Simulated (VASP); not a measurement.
**GaN: geometry relaxation (part 2 of 2)**

Continued. System: GaN (F-43m, 2 atoms in the cell). Method: Kohn-Sham DFT of a periodic cell, LDA, VASP PAW LDA potentials, recommended, no spin polarisation (VASP 6.6.1); cutoff 350 eV, 6×6×6 k-mesh, Gaussian smearing of 0.02 eV. The structure derives from a Materials Project entry.

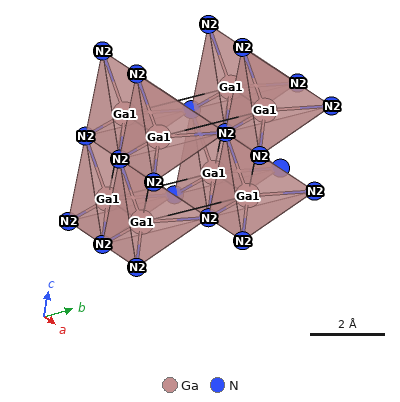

**Figure 1.** The geometry at step 2, counting from 0 (polyhedral view of the cell of the calculation, seen slightly off an axis; polyhedra are completed across the faces of the cell; atoms are numbered from 1 in the order of the input).

Parts of OUTCAR, continued:
```
  FORCE on cell =-STRESS in cart. coord.  units (eV):
  Direction    XX          YY          ZZ          XY          YZ          ZX
  --------------------------------------------------------------------------------------
  -------------------------------------------------------------------------------------
  Total       -2.0582083     -2.0582083     -2.0582083      0.0000000      0.0000000     -0.0000000
  in kB     -144.0777328   -144.0777328   -144.0777328      0.0000000      0.0000000     -0.0000000
  external PRESSURE =    -144.0777328 kB  Pullay stress =       0.0000000 kB

 VOLUME and BASIS-vectors are now :
 -----------------------------------------------------------------------------
  energy-cutoff  :      350.00
  volume of cell :       22.89
      direct lattice vectors                 reciprocal lattice vectors
     0.000000000  2.253500610  2.253500610    -0.221877020  0.221877020  0.221877020
     2.253500610  0.000000000  2.253500610     0.221877020 -0.221877020  0.221877020
     2.253500610  2.253500610  0.000000000     0.221877020  0.221877020 -0.221877020

 POSITION                                       TOTAL-FORCE (eV/Angst)
 -----------------------------------------------------------------------------------
      0.00000      0.00000      0.00000         0.000000      0.000000      0.000000
      3.38025      3.38025      3.38025        -0.000000     -0.000000     -0.000000
 -----------------------------------------------------------------------------------
    total drift:                                0.000006      0.000006      0.000005

  FREE ENERGIE OF THE ION-ELECTRON SYSTEM (eV)
  ---------------------------------------------------
  free  energy   TOTEN  =       -13.9210580315 eV

  energy  without entropy=      -13.9210580315  energy(sigma->0) =      -13.92105803

--------------------------------------- Ionic step        2  -------------------------------------------

 number of electron      17.9999995 magnetization

------------------------ aborting loop because EDIFF is reached ----------------------------------------

  FORCE on cell =-STRESS in cart. coord.  units (eV):
  Direction    XX          YY          ZZ          XY          YZ          ZX
  --------------------------------------------------------------------------------------
  -------------------------------------------------------------------------------------
  Total        3.3498987      3.3498987      3.3498987      0.0000000      0.0000000     -0.0000000
  in kB      273.2020639    273.2020639    273.2020639      0.0000000      0.0000000     -0.0000000
  external PRESSURE =     273.2020639 kB  Pullay stress =       0.0000000 kB

 VOLUME and BASIS-vectors are now :
 -----------------------------------------------------------------------------
  energy-cutoff  :      350.00
  volume of cell :       19.65
      direct lattice vectors                 reciprocal lattice vectors
    -0.000000000  2.141621708  2.141621708    -0.233467936  0.233467936  0.233467936
     2.141621708  0.000000000  2.141621708     0.233467936 -0.233467936  0.233467936
     2.141621708  2.141621708 -0.000000000     0.233467936  0.233467936 -0.233467936

 POSITION                                       TOTAL-FORCE (eV/Angst)
 -----------------------------------------------------------------------------------
      0.00000      0.00000      0.00000         0.000000      0.000000      0.000000
      3.21243      3.21243      3.21243        -0.000000     -0.000000     -0.000000
 -----------------------------------------------------------------------------------
    total drift:                                0.000003      0.000003      0.000003

  FREE ENERGIE OF THE ION-ELECTRON SYSTEM (eV)
  ---------------------------------------------------
  free  energy   TOTEN  =       -13.8404086113 eV

  energy  without entropy=      -13.8404086113  energy(sigma->0) =      -13.84040861

--------------------------------------- Ionic step        3  -------------------------------------------

 number of electron      18.0000011 magnetization

------------------------ aborting loop because EDIFF is reached ----------------------------------------

  FORCE on cell =-STRESS in cart. coord.  units (eV):
  Direction    XX          YY          ZZ          XY          YZ          ZX
  --------------------------------------------------------------------------------------
  -------------------------------------------------------------------------------------
  Total       -0.0449208     -0.0449208     -0.0449208     -0.0000000      0.0000000     -0.0000000
  in kB       -3.3439026     -3.3439026     -3.3439026     -0.0000000      0.0000000     -0.0000000
  external PRESSURE =      -3.3439026 kB  Pullay stress =       0.0000000 kB

 VOLUME and BASIS-vectors are now :
 -----------------------------------------------------------------------------
  energy-cutoff  :      350.00
  volume of cell :       21.52
      direct lattice vectors                 reciprocal lattice vectors
    -0.000000000  2.207791971  2.207791971    -0.226470613  0.226470613  0.226470613
     2.207791971  0.000000000  2.207791971     0.226470613 -0.226470613  0.226470613
     2.207791971  2.207791971 -0.000000000     0.226470613  0.226470613 -0.226470613

 POSITION                                       TOTAL-FORCE (eV/Angst)
 -----------------------------------------------------------------------------------
      0.00000      0.00000      0.00000         0.000000      0.000000      0.000000
      3.31169      3.31169      3.31169        -0.000000     -0.000000     -0.000000
 -----------------------------------------------------------------------------------
    total drift:                                0.000006      0.000006      0.000007

  FREE ENERGIE OF THE ION-ELECTRON SYSTEM (eV)
  ---------------------------------------------------
  free  energy   TOTEN  =       -13.9869680884 eV

  energy  without entropy=      -13.9869680884  energy(sigma->0) =      -13.98696809

--------------------------------------- Ionic step        4  -------------------------------------------

 number of electron      18.0000011 magnetization

 Free energy of the ion-electron system (eV)
  ---------------------------------------------------
  ext. energy  EPLUGINS =         0.00000000
  ---------------------------------------------------
  free energy    TOTEN  =       -13.98700471 eV

  energy without entropy =      -13.98700471  energy(sigma->0) =      -13.98700471

 E-fermi :   5.9288     XC(G=0): -12.4569

 val. band max:        5.7573784002   @ k =   0.0000   0.0000   0.0000
 cond. band min:       7.8833701397   @ k =   0.0000   0.0000   0.0000
 fundamental gap:      2.1259917396
 Fermi energy:         5.9287678973

 k-point     1 :       0.0000    0.0000    0.0000
  band No.  band energies     occupation
      1     -10.6325      2.00000
      2      -7.8713      2.00000
      3      -7.8713      2.00000
      4      -7.8713      2.00000
      5      -7.4841      2.00000
      6      -7.4841      2.00000
      7       5.7574      2.00000
      8       5.7574      2.00000
      9       5.7574      2.00000
     10       7.8834      0.00000
     11      16.2529      0.00000
     12      16.2529      0.00000
     13      16.2529      0.00000

 k-point     2 :       0.1667    0.0000    0.0000
  band No.  band energies     occupation
      1     -10.3043      2.00000
      2      -7.8308      2.00000
      3      -7.8308      2.00000
      4      -7.7516      2.00000
      5      -7.4862      2.00000
      6      -7.4862      2.00000
      7       3.4492      2.00000
      8       5.4586      2.00000
      9       5.4586      2.00000
     10       9.4249      0.00000
     11      15.2107      0.00000
     12      16.6383      0.00000
     13      16.6383      0.00000

 k-point     3 :       0.3333    0.0000    0.0000
  band No.  band energies     occupation
      1      -9.7391      2.00000
      2      -7.7769      2.00000
      3      -7.7769      2.00000
      4      -7.4603      2.00000
      5      -7.4603      2.00000
      6      -7.0498      2.00000
      7       0.1216      2.00000
      8       4.9266      2.00000
      9       4.9266      2.00000
     10      10.5475      0.00000
     11      14.5880      0.00000
     12      16.5840      0.00000
     13      16.5840      0.00000

 k-point     4 :       0.5000    0.0000    0.0000
  band No.  band energies     occupation
      1      -9.5529      2.00000
      2      -7.7670      2.00000
      3      -7.7670      2.00000
      4      -7.4283      2.00000
      5      -7.4283      2.00000
      6      -6.1201      2.00000
      7      -1.8010      2.00000
      8       4.6921      2.00000
      9       4.6921      2.00000
     10      10.7153      0.00000
     11      14.6705      0.00000
     12      16.2803      0.00000
     13      16.2803      0.00000

 k-point     5 :       0.1667    0.1667    0.0000
  band No.  band energies     occupation
      1     -10.1989      2.00000
      2      -7.7892      2.00000
      3      -7.7892      2.00000
      4      -7.7781      2.00000
      5      -7.5020      2.00000
      6      -7.4611      2.00000
      7       3.6649      2.00000
      8       4.8865      2.00000
      9       4.8865      2.00000
     10       9.9021      0.00000
     11      14.4017      0.00000
     12      17.1590      0.00000
     13      17.1590      0.00000

 [... the levels of 10 k-points are left out ...]

 k-point    16 :      -0.3333    0.5000    0.1667
  band No.  band energies     occupation
      1      -9.3443      2.00000
      2      -7.7287      2.00000
      3      -7.6256      2.00000
      4      -7.4960      2.00000
      5      -7.4381      2.00000
      6      -5.3853      2.00000
      7      -0.4152      2.00000
      8       1.9664      2.00000
      9       2.0108      2.00000
     10      11.0485      0.00000
     11      14.0410      0.00000
     12      17.2266      0.00000
     13      17.5043      0.00000

------------------------ aborting loop because EDIFF is reached ----------------------------------------

  FORCE on cell =-STRESS in cart. coord.  units (eV):
  Direction    XX          YY          ZZ          XY          YZ          ZX
  --------------------------------------------------------------------------------------
  -------------------------------------------------------------------------------------
  Total       -0.0034445     -0.0034445     -0.0034445      0.0000000      0.0000000      0.0000000
  in kB       -0.2567240     -0.2567240     -0.2567240      0.0000000      0.0000000      0.0000000
  external PRESSURE =      -0.2567240 kB  Pullay stress =       0.0000000 kB

 VOLUME and BASIS-vectors are now :
 -----------------------------------------------------------------------------
  energy-cutoff  :      350.00
  volume of cell :       21.50
      direct lattice vectors                 reciprocal lattice vectors
    -0.000000000  2.206877797  2.206877797    -0.226564425  0.226564425  0.226564425
     2.206877797  0.000000000  2.206877797     0.226564425 -0.226564425  0.226564425
     2.206877797  2.206877797 -0.000000000     0.226564425  0.226564425 -0.226564425

 POSITION                                       TOTAL-FORCE (eV/Angst)
 -----------------------------------------------------------------------------------
      0.00000      0.00000      0.00000         0.000000      0.000000      0.000000
      3.31032      3.31032      3.31032        -0.000000     -0.000000     -0.000000
 -----------------------------------------------------------------------------------
    total drift:                                0.000006      0.000006      0.000007

  FREE ENERGIE OF THE ION-ELECTRON SYSTEM (eV)
  ---------------------------------------------------
  free  energy   TOTEN  =       -13.9870047067 eV

  energy  without entropy=      -13.9870047067  energy(sigma->0) =      -13.98700471

 reached required accuracy - stopping structural energy minimisation
```

CONTCAR:
```
GaN
   1.00000000000000
    -0.0000000000000000    2.2068777971990023    2.2068777971990023
     2.2068777971990023    0.0000000000000000    2.2068777971990023
     2.2068777971990023    2.2068777971990023   -0.0000000000000000
  Ga              N
     1     1
Direct
     0.0000000000000000    0.0000000000000000    0.0000000000000000
     0.7500000000000000    0.7500000000000000    0.7500000000000000

  0.00000000E+00  0.00000000E+00  0.00000000E+00
  0.00000000E+00  0.00000000E+00  0.00000000E+00
```

Trajectory as extended XYZ (Å, eV, eV/Å), 4 frames, from step=0 to step=3:
```
2
Lattice="0.0000 2.2535 2.2535 2.2535 0.0000 2.2535 2.2535 2.2535 0.0000" Properties=species:S:1:pos:R:3:forces:R:3 step=0 energy=-13.92106
Ga    0.0000    0.0000    0.0000    0.0000   0.0000   0.0000
N     3.3803    3.3803    3.3803    0.0000   0.0000   0.0000
2
Lattice="-0.0000 2.1416 2.1416 2.1416 0.0000 2.1416 2.1416 2.1416 -0.0000" Properties=species:S:1:pos:R:3:forces:R:3 step=1 energy=-13.84041
Ga    0.0000    0.0000    0.0000    0.0000   0.0000   0.0000
N     3.2124    3.2124    3.2124    0.0000   0.0000   0.0000
2
Lattice="-0.0000 2.2078 2.2078 2.2078 0.0000 2.2078 2.2078 2.2078 -0.0000" Properties=species:S:1:pos:R:3:forces:R:3 step=2 energy=-13.98697
Ga    0.0000    0.0000    0.0000    0.0000   0.0000   0.0000
N     3.3117    3.3117    3.3117    0.0000   0.0000   0.0000
2
Lattice="-0.0000 2.2069 2.2069 2.2069 0.0000 2.2069 2.2069 2.2069 -0.0000" Properties=species:S:1:pos:R:3:forces:R:3 step=3 energy=-13.98700
Ga    0.0000    0.0000    0.0000    0.0000   0.0000   0.0000
N     3.3103    3.3103    3.3103    0.0000   0.0000   0.0000
```

This output came from the following input.

INCAR:
```
SYSTEM = GaN
ALGO     = Normal         ! electronic algorithm
EDIFF    = 1E-7           ! SCF threshold, eV
EDIFFG   = -0.002         ! ionic threshold
ENCUT    = 350            ! plane-wave cutoff, eV
IBRION   = 2              ! ionic algorithm
ISIF     = 3              ! what is computed and relaxed
ISMEAR   = 0              ! smearing method
LASPH    = .True.         ! aspherical terms in the spheres
LCHARG   = .False.        ! write CHGCAR
LREAL    = .False.        ! projectors in reciprocal space
LWAVE    = .False.        ! write WAVECAR
NELM     = 80             ! most SCF steps
NSW      = 80             ! ionic steps
PREC     = Accurate       ! precision mode
SIGMA    = 0.02           ! smearing width, eV
```

KPOINTS:
```
k-points
0
Gamma
  6 6 6
  0 0 0
```

POSCAR:
```
GaN
1.0
    0.0000000000      2.2535006100      2.2535006100
    2.2535006100      0.0000000000      2.2535006100
    2.2535006100      2.2535006100      0.0000000000
Ga N
1 1
Direct
    0.0000000000      0.0000000000      0.0000000000
    0.7500000000      0.7500000000      0.7500000000
```

Launch command:
```bash
cat potpaw_LDA.64/Ga_d/POTCAR potpaw_LDA.64/N/POTCAR > POTCAR
mpirun -np 1 vasp_std > vasp.out
```

Summary:

| quantity | value |
| --- | --- |
| outcome | converged |
| space group (tolerance 0.01 Å) | F-43m (216) |
| electrons treated | 18 |
| free energy | −13.9870 eV |
| gap on the k-point mesh | 2.13 eV |
| pressure | −0.03 GPa |
| final volume | 21.50 Å³ |
| largest force (length of the vector) at the end | under 0.001 eV/Å |
| final cell | a = 3.121 Å, b = 3.121 Å, c = 3.121 Å, α = 60.00°, β = 60.00°, γ = 60.00° |
| hardware | 1 thread of Intel Xeon (Granite Rapids), 96 GiB of memory available, shared host |
| wall time | 4.7 s |
| peak memory | 0.12 GiB |

Notes:

The volume changed by more than 5 % on the plane waves of the start, so the result carries a basis error; a second relaxation from the end is advised.

Refining the calculation:

There is a fault in the input of the VASP run above. ENCUT = 350 eV lies below the default cutoff (ENMAX) of the N potential. An incomplete basis shows most in the stress, where it acts as a false pressure (Pulay stress), and so also in a relaxed cell. The usual choice for stresses is about 1.3 times the largest ENMAX.

The run was repeated with this line in the INCAR, all else as before:

```
ENCUT = 520
```

|  | first run | second run |
| --- | --- | --- |
| relaxed volume per atom (Å³) | 10.75 | 11.11 |
| relaxed length of the first cell vector (Å) | 3.121 | 3.156 |
| gap on the k mesh (eV) | 2.13 | 1.94 |

With the change the relaxed volume per atom grows by 0.36 Å³ (3.3 %) and the gap falls by 0.19 eV. As far as this setting goes, the second run's values are the better ones. The other settings and the input cell are as before, and weren't tested.

Both runs used VASP 6.6.1, the later one in a build with local bug fixes that don't change this comparison. The second took 10 s on one core of an Intel Xeon 6975P-C, on a shared host.
